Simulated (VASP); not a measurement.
# A single sheet of CrBr2: what the settings do to the work function, part 4 of 5

Aim: find which settings matter for a slab model of a single sheet of CrBr2, and what they cost.

VASP 6.6.1, plane waves and PAW; the level of theory is named at each step.

Still holding for the runs below: The cell holds one magnetic atom, so no antiferromagnetic order fits into it.

So far, highest filled level below the vacuum (eV): step 2 (the base run) 5.07; step 3 (another mesh, mesh points along a 3, k-mesh 3×3×1) 5.13; step 11 (a lower cutoff, ENCUT 210) 5.07.

### 12. A lower cutoff, ENCUT 280

Level of this step: PBEsol, spin-polarised from a ferromagnetic start (one magnetic atom a cell); plane waves and PAW (Br, Cr) (VASP).

The input, INCAR:

```
SYSTEM = CrBr2
PREC = Normal
ENCUT = 280
EDIFF = 1E-06
NELM = 120
ISMEAR = 0
SIGMA = 0.05
LREAL = .FALSE.
ALGO = Normal
GGA = PS
NBANDS = 17
ISPIN = 2
MAGMOM = 0 0 3
LMAXMIX = 4
LORBIT = 11
LWAVE = .FALSE.
LCHARG = .FALSE.
KPAR = 4
IDIPOL = 3
LDIPOL = .TRUE.
DIPOL = 0.5 0.5 0.5
LVHAR = .TRUE.
LVACPOTAV = .TRUE.
```

The input, POSCAR:

```
CrBr2
1.0
    4.1683699850      0.0000000000      0.0000000000
    2.5597016450      3.2898686630      0.0000000000
    0.0000000000      0.0000000000     18.0160793074
Br Cr
2 1
Direct
    0.5260881120      0.5260881120      0.5837052070
    0.2798100870      0.2798100870      0.4162947930
    0.9029490990      0.9029490990      0.5000000000
```

The input, KPOINTS:

```
Automatic mesh
0
Gamma
8 8 1
0 0 0
```

The projector-augmented-wave data sets are Br and Cr (PBE family, release 64).

On the command line:

```sh
$ mpirun -np 4 vasp_std
```

The program printed:

```text
[... set-up lines as in an earlier step ...]
 entering main loop
       N       E                     dE             d eps       ncg     rms          rms(c)
DAV:   1     0.131325610632E+03    0.13133E+03   -0.46415E+03  1428   0.521E+02
DAV:   2     0.434792111306E+01   -0.12698E+03   -0.12106E+03  1864   0.169E+02
DAV:   3    -0.149972522226E+02   -0.19345E+02   -0.18896E+02  2008   0.704E+01
DAV:   4    -0.156540066316E+02   -0.65675E+00   -0.65553E+00  1767   0.179E+01
[...]
DAV:  23    -0.154649262621E+02   -0.47228E-05   -0.30636E-07  1465   0.217E-03    0.237E-04
DAV:  24    -0.154649274718E+02   -0.12097E-05   -0.89525E-08  1425   0.140E-03    0.176E-04
DAV:  25    -0.154649282073E+02   -0.73554E-06   -0.22636E-08  1574   0.817E-04
 [... a notice as in an earlier step ...]

   1 F= -.15464928E+02 E0= -.15464928E+02  d E =-.160444E-12  mag=     4.0000
```

The job ended after 12 s (4 MPI ranks of Intel Xeon 6975P-C (Granite Rapids), shared host; peak memory 0.84 GiB).

OUTCAR, selected parts (step 12):

```text
  Total       -1.1788308     -1.6270098     -1.1701555      0.2880121     -0.1580534     -0.3232332
  in kB       -7.6446387    -10.5510494     -7.5883797      1.8677391     -1.0249657     -2.0961453
  external PRESSURE =      -8.5946893 kB  Pullay stress =       0.0000000 kB

 POSITION                                       TOTAL-FORCE (eV/Angst)
 -----------------------------------------------------------------------------------
      3.53956      1.73076     10.51608        -0.106382     -0.052018     -0.376405
      1.88258      0.92054      7.50000         0.106382      0.052018      0.376405
      6.07511      2.97058      9.00804        -0.000000      0.000000      0.000000
 -----------------------------------------------------------------------------------
    total drift:                                0.000013      0.000006      0.000014

  FREE ENERGIE OF THE ION-ELECTRON SYSTEM (eV)
  ---------------------------------------------------
  free  energy   TOTEN  =       -15.4649282073 eV

  energy  without entropy=      -15.4649282073  energy(sigma->0) =      -15.46492821

 magnetization (x)
# of ion       s       p       d       tot
------------------------------------------
    1        0.000  -0.039   0.010  -0.029
    2        0.000  -0.039   0.010  -0.029
    3        0.058   0.034   3.658   3.750
--------------------------------------------------
tot          0.059  -0.045   3.677   3.691

[... 1 part as in an earlier step ...]

[... 2 further parts left out ...]
[key lines of the parts left out:]
E-fermi :  -2.4422
```

This step gave:

```yaml
free_energy_toten: -15.46 eV
fermi_energy: -2.442 eV
dipole_moment: 0, 0, 0 e·Å
vacuum_levels: 2.394, 2.394 eV
ionisation_potentials_of_the_upper_and_lower_face: 5.069, 5.069 eV
electron_affinities_of_the_upper_and_lower_face: 4.598, 4.598 eV
highest_filled_level_below_the_vacuum: 5.069 eV
gap_on_the_k_mesh: 0.4708 eV
least_direct_gap_on_the_k_mesh: 0.6202 eV
```

Against the base run its depth below the vacuum changes by -0.00 eV and the energy by -0.9 meV an atom.

### 13. Another smearing width, SIGMA 0.02

The width trades sharpness at the Fermi level against the mesh needed.

INCAR, as its differences from that of step 12:

```diff
@@ -2,3 +2,3 @@
 PREC = Normal
-ENCUT = 280
+ENCUT = 350
 EDIFF = 1E-06
@@ -6,3 +6,3 @@
 ISMEAR = 0
-SIGMA = 0.05
+SIGMA = 0.02
 LREAL = .FALSE.
```

POSCAR is that of step 12.

KPOINTS is that of step 12.

On the command line:

```sh
$ mpirun -np 4 vasp_std
```

The program printed:

```text
[... set-up lines as in an earlier step ...]
 entering main loop
       N       E                     dE             d eps       ncg     rms          rms(c)
DAV:   1     0.141779836544E+03    0.14178E+03   -0.51179E+03  1428   0.618E+02
DAV:   2     0.816238746415E+01   -0.13362E+03   -0.12613E+03  1711   0.172E+02
DAV:   3    -0.148309730211E+02   -0.22993E+02   -0.22475E+02  2073   0.783E+01
DAV:   4    -0.156470966970E+02   -0.81612E+00   -0.81427E+00  1760   0.193E+01
[...]
DAV:  23    -0.154622264746E+02   -0.49987E-05   -0.36202E-07  1465   0.250E-03    0.227E-04
DAV:  24    -0.154622279633E+02   -0.14887E-05   -0.13861E-07  1377   0.170E-03    0.168E-04
DAV:  25    -0.154622287275E+02   -0.76416E-06   -0.29462E-08  1603   0.986E-04
 [... a notice as in an earlier step ...]

   1 F= -.15462229E+02 E0= -.15462229E+02  d E =-.303757E-29  mag=     4.0000
```

The job ended after 15 s (4 MPI ranks; peak memory 1 GiB).

From OUTCAR (step 13):

```text
  Total       -1.1951955     -1.6471547     -1.1842392      0.2904413     -0.1584443     -0.3240326
  in kB       -7.7507627    -10.6816871     -7.6797119      1.8834922     -1.0275006     -2.1013295
  external PRESSURE =      -8.7040539 kB  Pullay stress =       0.0000000 kB

 POSITION                                       TOTAL-FORCE (eV/Angst)
 -----------------------------------------------------------------------------------
      3.53956      1.73076     10.51608        -0.107573     -0.052601     -0.376088
      1.88258      0.92054      7.50000         0.107573      0.052601      0.376088
      6.07511      2.97058      9.00804        -0.000000      0.000000     -0.000000
 -----------------------------------------------------------------------------------
    total drift:                                0.000107      0.000052      0.000076

  FREE ENERGIE OF THE ION-ELECTRON SYSTEM (eV)
  ---------------------------------------------------
  free  energy   TOTEN  =       -15.4622287275 eV

  energy  without entropy=      -15.4622287275  energy(sigma->0) =      -15.46222873

[... 3 parts as in an earlier step ...]

[... 1 further part left out ...]
[key lines of the parts left out:]
E-fermi :  -2.5251
```

Numbers from this step:

```
Fermi energy                                      : -2.525 eV
dipole moment                                     : 0, 0, 1.00e-6 e·Å
vacuum levels                                     : 2.395, 2.394 eV
ionisation potentials of the upper and lower face : 5.073, 5.072 eV
electron affinities of the upper and lower face   : 4.602, 4.601 eV
highest filled level below the vacuum             : 5.073 eV
gap on the k-mesh                                 : 0.4714 eV
least direct gap on the k-mesh                    : 0.6207 eV
```

Against the base run its depth below the vacuum changes by +0.00 eV and the energy by -0.0 meV an atom.

### 14. Another smearing width, SIGMA 0.4

INCAR, as its differences from that of step 13:

```diff
@@ -6,3 +6,3 @@
 ISMEAR = 0
-SIGMA = 0.02
+SIGMA = 0.4
 LREAL = .FALSE.
```

POSCAR is that of step 13.

KPOINTS is that of step 13.

On the command line:

```sh
$ mpirun -np 4 vasp_std
```

The program printed:

```text
[... set-up lines as in an earlier step ...]
 entering main loop
       N       E                     dE             d eps       ncg     rms          rms(c)
DAV:   1     0.141648339646E+03    0.14165E+03   -0.51179E+03  1428   0.618E+02
DAV:   2     0.807884683135E+01   -0.13357E+03   -0.12597E+03  1711   0.172E+02
DAV:   3    -0.148805133010E+02   -0.22959E+02   -0.22463E+02  2073   0.782E+01
DAV:   4    -0.156978148834E+02   -0.81730E+00   -0.81509E+00  1760   0.193E+01
[...]
DAV:  24    -0.154821333808E+02   -0.13546E-05   -0.79288E-08  1407   0.155E-03    0.188E-04
DAV:  25    -0.154821353148E+02   -0.19339E-05   -0.12510E-07  1433   0.144E-03    0.175E-04
DAV:  26    -0.154821359317E+02   -0.61693E-06   -0.40744E-08  1608   0.100E-03
 [... a notice as in an earlier step ...]

   1 F= -.15482136E+02 E0= -.15447044E+02  d E =-.701843E-01  mag=     4.0000
```

Elapsed: 15 s, on 4 MPI ranks; peak memory 1 GiB; 59 s of CPU time.

OUTCAR, selected parts (step 14):

```text
  Total       -1.2626250     -1.5003103     -1.0947965      0.1527431     -0.0776101     -0.1587195
  in kB       -8.1880379     -9.7294115     -7.0996814      0.9905289     -0.5032963     -1.0292853
  external PRESSURE =      -8.3390436 kB  Pullay stress =       0.0000000 kB

 POSITION                                       TOTAL-FORCE (eV/Angst)
 -----------------------------------------------------------------------------------
      3.53956      1.73076     10.51608        -0.052781     -0.025809     -0.346354
      1.88258      0.92054      7.50000         0.052781      0.025809      0.346354
      6.07511      2.97058      9.00804        -0.000000      0.000000      0.000000
 -----------------------------------------------------------------------------------
    total drift:                                0.000106      0.000052      0.000076

  FREE ENERGIE OF THE ION-ELECTRON SYSTEM (eV)
  ---------------------------------------------------
  free  energy   TOTEN  =       -15.4821359317 eV

  energy  without entropy=      -15.4119516329  energy(sigma->0) =      -15.44704378

 magnetization (x)
# of ion       s       p       d       tot
------------------------------------------
    1        0.001  -0.039   0.010  -0.028
    2        0.001  -0.039   0.010  -0.028
    3        0.057   0.034   3.660   3.751
--------------------------------------------------
tot          0.059  -0.043   3.679   3.694

[... 2 parts as in an earlier step ...]

[... 1 further part left out ...]
[key lines of the parts left out:]
E-fermi :  -2.4698
```

The gap is under twice the smearing width, so the edge states are partly filled and the run can't tell a small gap from a semimetal.

This step gave:

| Quantity | Value |
| --- | --- |
| electronic cycles | 26 |
| free energy (TOTEN) | -15.48 eV |
| energy at zero smearing | -15.45 eV |
| Fermi energy | -2.470 eV |
| vacuum levels | 2.399, 2.399 eV |
| ionisation potentials of the upper and lower face | 5.125, 5.125 eV |
| electron affinities of the upper and lower face | 4.611, 4.611 eV |
| highest filled level below the vacuum | 5.125 eV |
| gap on the k-mesh | 0.5139 eV |
| least direct gap on the k-mesh | 0.6666 eV |

Against the base run its depth below the vacuum changes by +0.05 eV and the energy by +5.1 meV an atom.

### 15. The ladder

Times are for 4 MPI ranks of Intel Xeon 6975P-C (Granite Rapids), shared host. The runs compared:

| no. | run | electronic cycles | cutoff used less the lowest (eV) | free energy (TOTEN) (eV) | pressure (GPa) | VBM (eV) | time | memory (GiB) |
| --- | --- | --- | --- | --- | --- | --- | --- | --- |
| 1 | base run | 25 | 140 | -15.46 | -0.8704 | -2.678 | 15 s | 1.0 |
| 2 | series over the cutoff | 25 | 0 | -15.44 | -1.580 | -2.690 | 6.4 s | 0.67 |
| 3 | series over the cutoff | 25 | 70 | -15.46 | -0.8595 | -2.675 | 12 s | 0.84 |
| 4 | series over the smearing | 25 | 140 | -15.46 | -0.8704 | -2.678 | 15 s | 1.0 |
| 5 | series over the smearing | 26 | 140 | -15.48 | -0.8339 | -2.726 | 15 s | 1.0 |

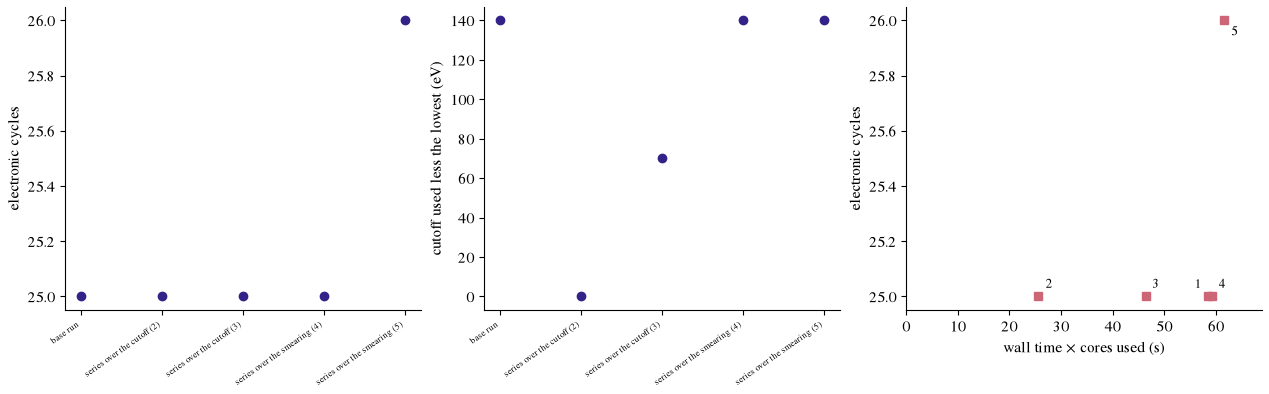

The series as plots; the last panel sets the first result against cost, with the runs numbered as in the table.

### 16. Another level, functional LDA

This step: LDA, spin-polarised from a ferromagnetic start (one magnetic atom a cell); plane waves and PAW (Br, Cr) (VASP 6.6.1).

Beside the numerical settings stands the choice of exchange and correlation.

INCAR, as its differences from that of step 14:

```diff
@@ -6,6 +6,6 @@
 ISMEAR = 0
-SIGMA = 0.4
+SIGMA = 0.05
 LREAL = .FALSE.
 ALGO = Normal
-GGA = PS
+GGA = CA
 NBANDS = 17
```

POSCAR is that of step 14.

KPOINTS is that of step 14.

On the command line:

```sh
$ mpirun -np 4 vasp_std
```

The program printed:

```text
[banner, memory and clock lines left out]
running    4 mpi-ranks, on    1 nodes
 distrk:  each k-point on    1 cores,    4 groups
 distr:  one band on    1 cores,    1 groups

 POSCAR found type information on POSCAR BrCr
 POSCAR found :  2 types and       3 ions
 [... a notice as in an earlier step ...]

 LDA part: xc-table for (Slater(with rela. corr.)+CA(PZ))
 , standard interpolation
 POSCAR, INCAR and KPOINTS ok, starting setup
 FFT: planning ... GRIDC
 FFT: planning ... GRID_SOFT
 FFT: planning ... GRID
 WAVECAR not read
 entering main loop
       N       E                     dE             d eps       ncg     rms          rms(c)
DAV:   1     0.141427210248E+03    0.14143E+03   -0.51251E+03  1428   0.619E+02
DAV:   2     0.749608975688E+01   -0.13393E+03   -0.12675E+03  1745   0.173E+02
DAV:   3    -0.152781047938E+02   -0.22774E+02   -0.22218E+02  2116   0.781E+01
[... 16 lines left out ...]
DAV:  20    -0.157818294946E+02   -0.82070E-05   -0.23012E-07  1552   0.204E-03    0.939E-04
DAV:  21    -0.157818347769E+02   -0.52824E-05   -0.87575E-08  1510   0.171E-03    0.553E-04
DAV:  22    -0.157818405581E+02   -0.57812E-05   -0.22140E-07  1469   0.203E-03    0.474E-04
DAV:  23    -0.157818419726E+02   -0.14145E-05   -0.36510E-08  1609   0.134E-03    0.220E-04
DAV:  24    -0.157818433181E+02   -0.13454E-05   -0.15809E-08  1321   0.793E-04    0.137E-04
DAV:  25    -0.157818446222E+02   -0.13042E-05   -0.25430E-08  1340   0.787E-04    0.843E-05
DAV:  26    -0.157818449982E+02   -0.37598E-06   -0.81265E-09  1426   0.470E-04
 [... a notice as in an earlier step ...]

   1 F= -.15781845E+02 E0= -.15781845E+02  d E =-.741639E-09  mag=     4.0000
```

The job ended after 13 s (4 MPI ranks; peak memory 0.88 GiB; 50 s of CPU time).

OUTCAR, selected parts (step 16):

```text
   NELECT =      20.0000    total number of electrons

 E-fermi :  -2.5835

 spin component 1
 k-point     1 :       0.0000    0.0000    0.0000
  band No.  band energies     occupation
    ...
      8      -5.2715      1.00000
      9      -4.2241      1.00000
     10      -3.7874      1.00000
     11      -3.6762      1.00000
     12      -2.8465      1.00000
     13      -1.9246      0.00000
     14      -0.0522      0.00000
     15       0.7376      0.00000
     16       2.0585      0.00000
     17       2.2774      0.00000

 k-point     2 :       0.1250    0.0000    0.0000
  band No.  band energies     occupation
    ...
      8      -5.4848      1.00000
      9      -3.9574      1.00000
     10      -3.7607      1.00000
     11      -3.5521      1.00000
     12      -2.9529      1.00000
     13      -2.2248      0.00000
     14       0.4732      0.00000
     15       1.2291      0.00000
     16       2.2691      0.00000
     17       2.4598      0.00000

  Total       -2.0336587     -2.6831503     -1.8644886      0.4173811     -0.2213282     -0.4526358
  in kB      -13.1881401    -17.4000494    -12.0910832      2.7066882     -1.4352988     -2.9353126
  external PRESSURE =     -14.2264242 kB  Pullay stress =       0.0000000 kB

 POSITION                                       TOTAL-FORCE (eV/Angst)
 -----------------------------------------------------------------------------------
      3.53956      1.73076     10.51608        -0.149964     -0.073329     -0.601203
      1.88258      0.92054      7.50000         0.149964      0.073329      0.601203
      6.07511      2.97058      9.00804         0.000000      0.000000      0.000000
 -----------------------------------------------------------------------------------
    total drift:                                0.000098      0.000048      0.000070

  FREE ENERGIE OF THE ION-ELECTRON SYSTEM (eV)
  ---------------------------------------------------
  free  energy   TOTEN  =       -15.7818449982 eV

  energy  without entropy=      -15.7818449975  energy(sigma->0) =      -15.78184500

 vacuum level on the upper side and lower side of the slab         2.403         2.403

 magnetization (x)
# of ion       s       p       d       tot
------------------------------------------
    1        0.001  -0.023   0.010  -0.012
    2        0.001  -0.023   0.010  -0.012
    3        0.050   0.028   3.632   3.710
--------------------------------------------------
tot          0.052  -0.018   3.652   3.686

[... 10 parts as in an earlier step ...]

[... 13 further parts left out ...]
```

The PAW data sets were made with PBE, though LDA sets exist; this is a small mismatch.

Numbers from this step:

```yaml
free_energy_toten: -15.78 eV
fermi_energy: -2.583 eV
vacuum_levels: 2.403, 2.403 eV
ionisation_potentials_of_the_upper_and_lower_face: 5.169, 5.169 eV
electron_affinities_of_the_upper_and_lower_face: 4.798, 4.798 eV
highest_filled_level_below_the_vacuum: 5.169 eV
gap_on_the_k_mesh: 0.3707 eV
least_direct_gap_on_the_k_mesh: 0.5230 eV
```

Spin moment in the PAW sphere by atom:

| atom | spin moment in the PAW sphere (μB) |
| --- | --- |
| Br1 | -0.01 |
| Br2 | -0.01 |
| Cr3 | 3.71 |

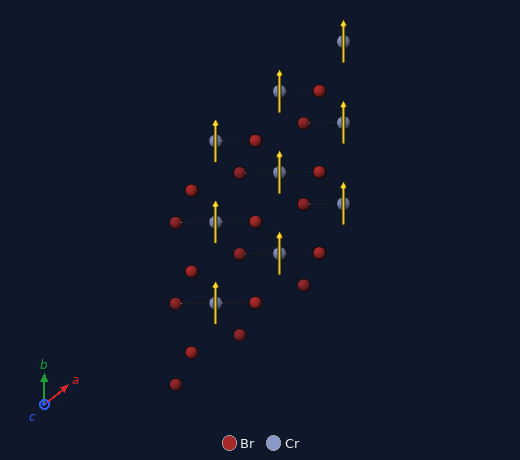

Spin moment in the PAW sphere as arrows, the longest 3.71 μB. Up and down stand for the sign. Arrows give size and sign along the axis of quantisation, drawn up and down the page. Bonds to atoms that aren't drawn are left out. 3×3×1 cells are drawn.

Force by atom:

| atom | x (eV/Å) | y (eV/Å) | z (eV/Å) | size |
| --- | --- | --- | --- | --- |
| Br1 | -0.150 | -0.073 | -0.601 | 0.624 |
| Br2 | 0.150 | 0.073 | 0.601 | 0.624 |
| Cr3 | 0.000 | 0.000 | 0.000 | 0.000 |

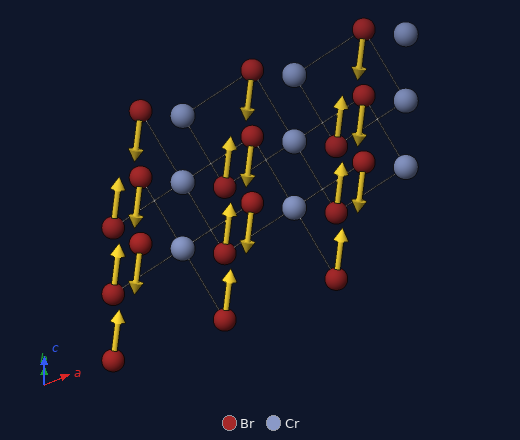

Force as arrows, the longest 0.624 eV/Å. Bonds to atoms that aren't drawn are left out. 3×3×1 cells are drawn.

Against the base run its depth below the vacuum changes by +0.10 eV.

### A fault in the set-up: LASPH was left off

The input of the single point in step 12 doesn't set LASPH, which is off by default. Inside the PAW spheres, exchange and correlation then miss part of what the density's non-spherical shape contributes. That usually matters most for d and f shells, such as those of Cr, and VASP doesn't warn of it.

The log of the same run has this warning:

```text
|     Did not find any points to average over, which means that no vacuum     |
|     field-free region was found. Please increase the size of  your cell     |
|     in the dimension of the dipole correction to obtain accurate            |
|     workfunction values.                                                    |
```

Levels are measured from the potential in the vacuum, so it has to be flat there. Widening the vacuum shows whether it was wide enough.

The rerun turns LASPH on and has 16 Å more vacuum, with the slab unchanged. Its thresholds are tighter too, and the first input is also run with tightened thresholds, to tell their effect from the setting's. Gentler mixing helps it to converge. Changes to INCAR:

```diff
-EDIFF = 1E-06
+EDIFF = 1E-08
-NELM = 120
+NELM = 500
+AMIN = 0.01
+AMIX = 0.1
+BMIX = 1
+AMIX_MAG = 0.4
+BMIX_MAG = 1
+LASPH = .TRUE.
```

Started by `mpirun -np 4 vasp_std`, it ends with:

```text
DAV:  62    -0.154845277744E+02   -0.11577E-07   -0.21900E-11  1321   0.363E-05    0.610E-06
DAV:  63    -0.154845277856E+02   -0.11232E-07   -0.30119E-11  1301   0.350E-05    0.490E-06
DAV:  64    -0.154845277883E+02   -0.26487E-08   -0.29352E-13  1527   0.194E-05
```

Before and after:

| run | LASPH | cell height (Å) | gap (eV) | direct gap (eV) | largest atomic moment (μB) | valence top below the vacuum, upper face (eV) | wall time |
| --- | --- | --- | --- | --- | --- | --- | --- |
| first run | off | 18.0 | 0.471 | 0.620 | 3.750 | 5.069 | 12 s |
| tighter thresholds and a steadier solver | off | 18.0 | 0.471 | 0.620 | 3.750 | 5.070 | 50 s |
| test | on | 26.0 | 0.524 | 0.671 | 3.746 | 5.076 | 78 s |
| rerun | on | 34.0 | 0.524 | 0.671 | 3.746 | 5.076 | 2.1 min |

The last two rows agree within 0.001 eV and 0.001 μB, so these results are converged in these settings to about that. The rerun's log still has the warning on the vacuum. The first run was on 4 MPI ranks of Intel Xeon 6975P-C (Granite Rapids), shared host. The new runs used another build of VASP 6.6.1, on 4 MPI ranks of AMD EPYC (Zen 3) in a virtual machine, shared host.

Other runs of this study shared this setting, and were rerun too:

| run | quantity | first | rerun | wall time, on various hosts |
| --- | --- | --- | --- | --- |
| PBEsol single point, 8×8×1 mesh, ENCUT 350 eV, SIGMA 0.05 eV, with tighter thresholds too in the rerun | gap (eV) | 0.471 | 0.524 | 15 s (4 ranks) → 3.5 min (4 ranks) |
|  | direct gap (eV) | 0.621 | 0.672 |  |
| PBEsol single point, 3×3×1 mesh, ENCUT 350 eV, SIGMA 0.05 eV, with tighter thresholds too in the rerun | valence top below the vacuum, upper face (eV) | 5.127 | 5.137 | 4.2 s (4 ranks) → 36 s (4 ranks) |
| PBEsol single point, 12×12×1 mesh, ENCUT 350 eV, SIGMA 0.05 eV, with tighter thresholds too in the rerun | valence top below the vacuum, lower face (eV) | 5.072 | 5.080 | 24 s (4 ranks) → 2.9 min (4 ranks) |
| PBEsol single point, 8×8×1 mesh, ENCUT 210 eV, SIGMA 0.05 eV, with tighter thresholds too in the rerun | valence top below the vacuum, upper face (eV) | 5.068 | 5.092 | 6.4 s (4 ranks) → 74 s (4 ranks) |
| PBEsol single point, 8×8×1 mesh, ENCUT 350 eV, SIGMA 0.02 eV (step 13), with tighter thresholds too in the rerun | gap (eV) | 0.471 | 0.524 | 15 s (4 ranks) → 3.6 min (4 ranks) |
|  | direct gap (eV) | 0.621 | 0.672 |  |
| PBEsol single point, 8×8×1 mesh, ENCUT 350 eV, SIGMA 0.4 eV (step 14), with tighter thresholds too in the rerun | gap (eV) | 0.514 | 0.555 | 15 s (4 ranks) → 3.5 min (4 ranks) |
|  | direct gap (eV) | 0.667 | 0.705 |  |
| PBE single point, 8×8×1 mesh, ENCUT 350 eV, SIGMA 0.05 eV, with tighter thresholds too in the rerun | valence top below the vacuum, upper face (eV) | 5.073 | 5.084 | 16 s (4 ranks) → 98 s (4 ranks) |

The gap goes from 0.471 to 0.524 eV (+11.3 %) and the direct gap goes from 0.620 to 0.671 eV (+8.3 %). These values supersede the first ones. Other numbers and conclusions above still rest on the first settings, and may be off too.

(Part 4 of 5 ends here.)

[Lines on the potential files, build, host, timing and source positions are cut from VASP's logs without a mark.]

[Logs are printed without paths, hosts, clocks, repeated set-up lines and the standing remarks that a program may print on its own settings, such as how far it seeks lower states.]

[Hosts, paths, dates, database ids (printed as entryN), source tags and the programs' standing remarks are cut or masked in the printed files.]

[Runs that stopped without an error message from VASP are left out.]

[In band tables of VASP the shares of atoms and orbitals are scaled to a sum of 1 inside the atoms' spheres.]
